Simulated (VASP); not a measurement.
## Al: geometry relaxation (part 3 of 3)

Al (slab, 9 atoms in the cell); Kohn-Sham DFT of a periodic cell, PBE, VASP PAW PBE potentials, recommended, no spin polarisation (VASP 6.6.1); cutoff 520 eV, 18×18×1 k-mesh, methfessel-paxton of 0.2 eV. 

Geometry of the input (Å; fractional positions):
```
2.8567  0.0000  0.0000
1.4284  2.4740  0.0000
0.0000  0.0000  33.6600
Al 0.3333  0.3333  0.2228
Al 0.6667  0.6667  0.2921
Al 0.0000  0.0000  0.3614
Al 0.3333  0.3333  0.4307
Al 0.6667  0.6667  0.5000
Al 0.0000  0.0000  0.5693
Al 0.3333  0.3333  0.6386
Al 0.6667  0.6667  0.7079
Al 0.0000  0.0000  0.7772
```

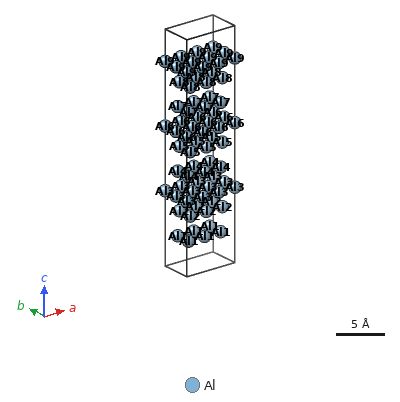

**Figure 1.** The geometry at step 3, counting from 0 (spheres-only view of the 3 × 2 repeat of the cell, with the vacuum cut short, seen slightly off an axis; atoms are numbered from 1 in the order of the input).

### Parts of OUTCAR, continued
```
  FREE ENERGIE OF THE ION-ELECTRON SYSTEM (eV)
  ---------------------------------------------------
  free  energy   TOTEN  =       -33.0036082791 eV

  energy  without entropy=      -33.0063796626  energy(sigma->0) =      -33.00453207

--------------------------------------- Ionic step        5  -------------------------------------------

 number of electron      27.0000000 magnetization

------------------------ aborting loop because EDIFF is reached ----------------------------------------

  FORCE on cell =-STRESS in cart. coord.  units (eV):
  Direction    XX          YY          ZZ          XY          YZ          ZX
  --------------------------------------------------------------------------------------
  -------------------------------------------------------------------------------------
  Total       -1.2272590     -1.2272590      0.0155256      0.0000000     -0.0000000      0.0000000
  in kB       -8.2655137     -8.2655137      0.1045641      0.0000000     -0.0000000      0.0000000
  external PRESSURE =      -5.4754878 kB  Pullay stress =       0.0000000 kB

 VOLUME and BASIS-vectors are now :
 -----------------------------------------------------------------------------
  energy-cutoff  :      520.00
  volume of cell :      237.89
      direct lattice vectors                 reciprocal lattice vectors
     2.856711396  0.000000000  0.000000000     0.350052862 -0.202103114  0.000000000
     1.428355698  2.473984640  0.000000000     0.000000000  0.404206228  0.000000000
     0.000000000  0.000000000 33.659960700     0.000000000  0.000000000  0.029708888

 POSITION                                       TOTAL-FORCE (eV/Angst)
 -----------------------------------------------------------------------------------
      1.42836      0.82466      7.49069        -0.000000      0.000000     -0.002308
      2.85671      1.64932      9.84388        -0.000000     -0.000000     -0.001620
      0.00000      0.00000     12.16274        -0.000000     -0.000000      0.001100
      1.42836      0.82466     14.49801        -0.000000      0.000000      0.005827
      2.85671      1.64932     16.82998         0.000000     -0.000000     -0.000000
      0.00000      0.00000     19.16195         0.000000     -0.000000     -0.005827
      1.42836      0.82466     21.49722         0.000000      0.000000     -0.001100
      2.85671      1.64932     23.81608         0.000000      0.000000      0.001620
      0.00000      0.00000     26.16927         0.000000      0.000000      0.002308
 -----------------------------------------------------------------------------------
    total drift:                               -0.000000     -0.000000      0.000000

  FREE ENERGIE OF THE ION-ELECTRON SYSTEM (eV)
  ---------------------------------------------------
  free  energy   TOTEN  =       -33.0036457128 eV

  energy  without entropy=      -33.0063152123  energy(sigma->0) =      -33.00453555

--------------------------------------- Ionic step        6  -------------------------------------------

 number of electron      27.0000000 magnetization

 Free energy of the ion-electron system (eV)
  ---------------------------------------------------
  ext. energy  EPLUGINS =         0.00000000
  ---------------------------------------------------
  free energy    TOTEN  =       -33.00365225 eV

  energy without entropy =      -33.00631838  energy(sigma->0) =      -33.00454096

 E-fermi :   3.4863     XC(G=0):  -6.9207

 val. band max:        3.4751996785   @ k =  -0.4444   0.2222   0.0000
 cond. band min:       3.5010948441   @ k =   0.5000   0.2222   0.0000
 fundamental gap:      0.0258951656
 Fermi energy:         3.4862957465

 k-point     1 :       0.0000    0.0000    0.0000
  band No.  band energies     occupation
      1      -7.5495      2.00000
      2      -7.3180      2.00000
      3      -6.9252      2.00000
      4      -6.3814      2.00000
      5      -5.7149      2.00000
      6      -4.9218      2.00000
      7      -3.9745      2.00000
      8      -2.8894      2.00000
      9      -1.6542      2.00000
     10      -0.4844      2.00000
     11       0.9742      2.00000
     12       2.4549      2.00000
     13       3.9589     -0.00418
     14       5.4104     -0.00000
     15       6.5932     -0.00000
     16       7.4342     -0.00000
     17       7.6393      0.00000
     18       8.9968      0.00000

 k-point     2 :       0.0556    0.0000    0.0000
  band No.  band energies     occupation
      1      -7.4749      2.00000
      2      -7.2435      2.00000
      3      -6.8509      2.00000
      4      -6.3073      2.00000
      5      -5.6411      2.00000
      6      -4.8484      2.00000
      7      -3.9015      2.00000
      8      -2.8167      2.00000
      9      -1.5814      2.00000
     10      -0.4146      2.00000
     11       1.0442      2.00000
     12       2.5241      2.00000
     13       4.0270     -0.00089
     14       5.4777     -0.00000
     15       6.6625     -0.00000
     16       7.5047      0.00000
     17       7.7105      0.00000
     18       9.0641      0.00000

 k-point     3 :       0.1111    0.0000    0.0000
  band No.  band energies     occupation
      1      -7.2514      2.00000
      2      -7.0203      2.00000
      3      -6.6282      2.00000
      4      -6.0853      2.00000
      5      -5.4200      2.00000
      6      -4.6283      2.00000
      7      -3.6826      2.00000
      8      -2.5991      2.00000
      9      -1.3635      2.00000
     10      -0.2054      2.00000
     11       1.2537      2.00000
     12       2.7306      2.00000
     13       4.2296     -0.00000
     14       5.6766     -0.00000
     15       6.8666     -0.00000
     16       7.7123      0.00000
     17       7.9204      0.00000
     18       9.2490      0.00000

 k-point     4 :       0.1667    0.0000    0.0000
  band No.  band energies     occupation
      1      -6.8795      2.00000
      2      -6.6490      2.00000
      3      -6.2578      2.00000
      4      -5.7161      2.00000
      5      -5.0523      2.00000
      6      -4.2625      2.00000
      7      -3.3188      2.00000
      8      -2.2375      2.00000
      9      -1.0020      2.00000
     10       0.1426      2.00000
     11       1.6006      2.00000
     12       3.0705      2.01228
     13       4.5581     -0.00000
     14       5.9880     -0.00000
     15       7.1704     -0.00000
     16       7.9890      0.00000
     17       8.2309      0.00000
     18       8.6629      0.00000

 k-point     5 :       0.2222   -0.0000    0.0000
  band No.  band energies     occupation
      1      -6.3606      2.00000
      2      -6.1309      2.00000
      3      -5.7409      2.00000
      4      -5.2009      2.00000
      5      -4.5393      2.00000
      6      -3.7520      2.00000
      7      -2.8115      2.00000
      8      -1.7337      2.00000
      9      -0.4999      2.00000
     10       0.6281      2.00000
     11       2.0792      2.00000
     12       3.5285      0.65170
     13       4.9606     -0.00000
     14       6.1380     -0.00000
     15       6.7362     -0.00000
     16       6.9017     -0.00000
     17       7.1550     -0.00000
     18       7.5624      0.00000

 [... the levels of 18 k-points are left out ...]

 k-point    24 :       0.5000    0.1111    0.0000
  band No.  band energies     occupation
      1      -2.6372      2.00000
      2      -2.4138      2.00000
      3      -2.0346      2.00000
      4      -1.5108      2.00000
      5      -0.8745      2.00000
      6      -0.1681      2.00000
      7      -0.0338      2.00000
      8       0.1480      2.00000
      9       0.4928      2.00000
     10       0.7131      2.00000
     11       0.9976      2.00000
     12       1.6091      2.00000
     13       2.1495      2.00000
     14       2.6181      2.00000
     15       3.2466      2.07069
     16       3.4546      1.26489
     17       4.2178     -0.00000
     18       4.4523     -0.00000

 [... further k-points ...]

------------------------ aborting loop because EDIFF is reached ----------------------------------------

  FORCE on cell =-STRESS in cart. coord.  units (eV):
  Direction    XX          YY          ZZ          XY          YZ          ZX
  --------------------------------------------------------------------------------------
  -------------------------------------------------------------------------------------
  Total       -1.2290801     -1.2290801      0.0130491      0.0000000     -0.0000000      0.0000000
  in kB       -8.2777784     -8.2777784      0.0878848      0.0000000     -0.0000000      0.0000000
  external PRESSURE =      -5.4892240 kB  Pullay stress =       0.0000000 kB

 VOLUME and BASIS-vectors are now :
 -----------------------------------------------------------------------------
  energy-cutoff  :      520.00
  volume of cell :      237.89
      direct lattice vectors                 reciprocal lattice vectors
     2.856711396  0.000000000  0.000000000     0.350052862 -0.202103114  0.000000000
     1.428355698  2.473984640  0.000000000     0.000000000  0.404206228  0.000000000
     0.000000000  0.000000000 33.659960700     0.000000000  0.000000000  0.029708888

 POSITION                                       TOTAL-FORCE (eV/Angst)
 -----------------------------------------------------------------------------------
      1.42836      0.82466      7.49036        -0.000000      0.000000     -0.001897
      2.85671      1.64932      9.84377         0.000000      0.000000     -0.001232
      0.00000      0.00000     12.16297         0.000000      0.000000      0.000442
      1.42836      0.82466     14.49848        -0.000000     -0.000000      0.004271
      2.85671      1.64932     16.82998         0.000000     -0.000000     -0.000000
      0.00000      0.00000     19.16148         0.000000      0.000000     -0.004271
      1.42836      0.82466     21.49699        -0.000000      0.000000     -0.000442
      2.85671      1.64932     23.81619        -0.000000     -0.000000      0.001232
      0.00000      0.00000     26.16960         0.000000      0.000000      0.001897
 -----------------------------------------------------------------------------------
    total drift:                               -0.000000     -0.000000      0.000000

  FREE ENERGIE OF THE ION-ELECTRON SYSTEM (eV)
  ---------------------------------------------------
  free  energy   TOTEN  =       -33.0036522467 eV

  energy  without entropy=      -33.0063183817  energy(sigma->0) =      -33.00454096

 reached required accuracy - stopping structural energy minimisation
```

### CONTCAR
```
Al
   1.00000000000000
     2.8567113960000001    0.0000000000000000    0.0000000000000000
     1.4283556980000001    2.4739846401999999    0.0000000000000000
     0.0000000000000000    0.0000000000000000   33.6599607002000027
  Al
     9
Direct
     0.3333333332999970    0.3333333332999970    0.2225303553620904
     0.6666666667000030    0.6666666667000030    0.2924475700333526
     0.0000000000000000    0.0000000000000000    0.3613484502001343
     0.3333333332999970    0.3333333332999970    0.4307335959450505
     0.6666666667000030    0.6666666667000030    0.5000000000000000
     0.0000000000000000    0.0000000000000000    0.5692664040549494
     0.3333333332999970    0.3333333332999970    0.6386515497998656
     0.6666666667000030    0.6666666667000030    0.7075524299666475
     0.0000000000000000    0.0000000000000000    0.7774696446379096

  0.00000000E+00  0.00000000E+00  0.00000000E+00
  0.00000000E+00  0.00000000E+00  0.00000000E+00
  0.00000000E+00  0.00000000E+00  0.00000000E+00
  0.00000000E+00  0.00000000E+00  0.00000000E+00
  0.00000000E+00  0.00000000E+00  0.00000000E+00
  0.00000000E+00  0.00000000E+00  0.00000000E+00
  0.00000000E+00  0.00000000E+00  0.00000000E+00
  0.00000000E+00  0.00000000E+00  0.00000000E+00
  0.00000000E+00  0.00000000E+00  0.00000000E+00
```

### Trajectory as extended XYZ (Å, eV, eV/Å), 6 frames, from step=0 to step=5
```
9
Lattice="2.8567 0.0000 0.0000 1.4284 2.4740 0.0000 0.0000 0.0000 33.6600" Properties=species:S:1:pos:R:3:forces:R:3 step=0 energy=-33.00194
Al    1.4284    0.8247    7.5000    0.0000   0.0000  -0.0599
Al    2.8567    1.6493    9.8325    0.0000   0.0000   0.0922
Al    0.0000    0.0000   12.1650    0.0000   0.0000  -0.0447
Al    1.4284    0.8247   14.4975    0.0000   0.0000   0.0155
Al    2.8567    1.6493   16.8300    0.0000   0.0000   0.0000
Al    0.0000    0.0000   19.1625    0.0000   0.0000  -0.0155
Al    1.4284    0.8247   21.4950    0.0000   0.0000   0.0447
Al    2.8567    1.6493   23.8275    0.0000   0.0000  -0.0922
Al    0.0000    0.0000   26.1600    0.0000   0.0000   0.0599
9
Lattice="2.8567 0.0000 0.0000 1.4284 2.4740 0.0000 0.0000 0.0000 33.6600" Properties=species:S:1:pos:R:3:forces:R:3 step=1 energy=-33.00303
Al    1.4284    0.8247    7.4971    0.0000   0.0000  -0.0388
Al    2.8567    1.6493    9.8369    0.0000   0.0000   0.0541
Al    4.2851    2.4740   12.1628    0.0000   0.0000  -0.0196
Al    1.4284    0.8247   14.4982    0.0000   0.0000   0.0061
Al    2.8567    1.6493   16.8300    0.0000   0.0000   0.0000
Al    4.2851    2.4740   19.1617    0.0000   0.0000  -0.0061
Al    1.4284    0.8247   21.4971    0.0000   0.0000   0.0196
Al    2.8567    1.6493   23.8230    0.0000   0.0000  -0.0541
Al    4.2851    2.4740   26.1628    0.0000   0.0000   0.0388
9
Lattice="2.8567 0.0000 0.0000 1.4284 2.4740 0.0000 0.0000 0.0000 33.6600" Properties=species:S:1:pos:R:3:forces:R:3 step=2 energy=-33.00357
Al    1.4284    0.8247    7.4932    0.0000   0.0000  -0.0107
Al    2.8567    1.6493    9.8430    0.0000   0.0000   0.0018
Al    0.0000    0.0000   12.1599    0.0000   0.0000   0.0153
Al    1.4284    0.8247   14.4993    0.0000   0.0000  -0.0065
Al    2.8567    1.6493   16.8300    0.0000   0.0000   0.0000
Al    0.0000    0.0000   19.1607    0.0000   0.0000   0.0065
Al    1.4284    0.8247   21.5001    0.0000   0.0000  -0.0153
Al    2.8567    1.6493   23.8169    0.0000   0.0000  -0.0018
Al    0.0000    0.0000   26.1668    0.0000   0.0000   0.0107
9
Lattice="2.8567 0.0000 0.0000 1.4284 2.4740 0.0000 0.0000 0.0000 33.6600" Properties=species:S:1:pos:R:3:forces:R:3 step=3 energy=-33.00361
Al    1.4284    0.8247    7.4924    0.0000   0.0000  -0.0080
Al    2.8567    1.6493    9.8433    0.0000   0.0000   0.0006
Al    0.0000    0.0000   12.1608    0.0000   0.0000   0.0111
Al    1.4284    0.8247   14.4989    0.0000   0.0000  -0.0029
Al    2.8567    1.6493   16.8300    0.0000   0.0000   0.0000
Al    2.8567    0.0000   19.1611    0.0000   0.0000   0.0029
Al    1.4284    0.8247   21.4992    0.0000   0.0000  -0.0111
Al    2.8567    1.6493   23.8167    0.0000   0.0000  -0.0006
Al    1.4284    2.4740   26.1676    0.0000   0.0000   0.0080
9
Lattice="2.8567 0.0000 0.0000 1.4284 2.4740 0.0000 0.0000 0.0000 33.6600" Properties=species:S:1:pos:R:3:forces:R:3 step=4 energy=-33.00365
Al    1.4284    0.8247    7.4907    0.0000   0.0000  -0.0023
Al    2.8567    1.6493    9.8439    0.0000   0.0000  -0.0016
Al    0.0000    0.0000   12.1627    0.0000   0.0000   0.0011
Al    1.4284    0.8247   14.4980    0.0000   0.0000   0.0058
Al    2.8567    1.6493   16.8300    0.0000   0.0000   0.0000
Al    0.0000    0.0000   19.1619    0.0000   0.0000  -0.0058
Al    1.4284    0.8247   21.4972    0.0000   0.0000  -0.0011
Al    2.8567    1.6493   23.8161    0.0000   0.0000   0.0016
Al    0.0000    0.0000   26.1693    0.0000   0.0000   0.0023
9
Lattice="2.8567 0.0000 0.0000 1.4284 2.4740 0.0000 0.0000 0.0000 33.6600" Properties=species:S:1:pos:R:3:forces:R:3 step=5 energy=-33.00365
Al    1.4284    0.8247    7.4904    0.0000   0.0000  -0.0019
Al    2.8567    1.6493    9.8438    0.0000   0.0000  -0.0012
Al    0.0000    0.0000   12.1630    0.0000   0.0000   0.0004
Al    1.4284    0.8247   14.4985    0.0000   0.0000   0.0043
Al    2.8567    1.6493   16.8300    0.0000   0.0000   0.0000
Al    0.0000    0.0000   19.1615    0.0000   0.0000  -0.0043
Al    1.4284    0.8247   21.4970    0.0000   0.0000  -0.0004
Al    2.8567    1.6493   23.8162    0.0000   0.0000   0.0012
Al    0.0000    0.0000   26.1696    0.0000   0.0000   0.0019
```

### Key numbers

| quantity | value |
| --- | --- |
| outcome | converged |
| electrons treated | 27 |
| free energy | −33.0037 eV |
| Fermi energy | 3.486 eV |
| gap on the k-point mesh | none (metallic) |
| final volume | 237.89 Å³ |
| largest force (length of the vector) at the end | 0.004 eV/Å |
| hardware | 8 threads of Intel Xeon @ 2.50GHz (Skylake/Cascade Lake), 96 GiB of memory available, shared host |
| wall time | 2.9 min (CPU time 22 min) |
| peak memory | 0.46 GiB |

A second look at the settings:

The output of the VASP run above holds a warning:

```
Your highest band is occupied at some k-points! Unless you are
performing a calculation for an insulator or semiconductor, without
unoccupied bands, you have included TOO FEW BANDS!! Please increase
the parameter NBANDS in file INCAR to ensure that the highest band
is unoccupied at all k-points. It is always recommended to include
a few unoccupied bands to accelerate the convergence of
molecular-dynamics runs (even for insulators or semiconductors),
since the presence of unoccupied bands improves wavefunction
prediction and helps to suppress 'band-crossings'.
```

With 18 bands the highest one wasn't always empty. A run without an empty band can't tell whether further states should be occupied, and if they should, its results are off.

So the calculation was run again with this line in the INCAR, and nothing else changed:

```
NBANDS = 26
```

The warning no longer appears.

|  | first run | second run |
| --- | --- | --- |
| energy per atom, σ → 0 (eV) | -3.6672 | -3.6672 |
| pressure (GPa) | -0.55 | -0.55 |

Here the values hardly move, which could only be known by checking.

Both runs used VASP 6.6.1, the later one in a build with local bug fixes. The second took 11 min on one core of an Intel Xeon 6975P-C, on a shared host.

Command line:

```sh
cat potpaw_PBE.64/Al/POTCAR > POTCAR
mpirun -np 8 vasp_std > vasp.out
```
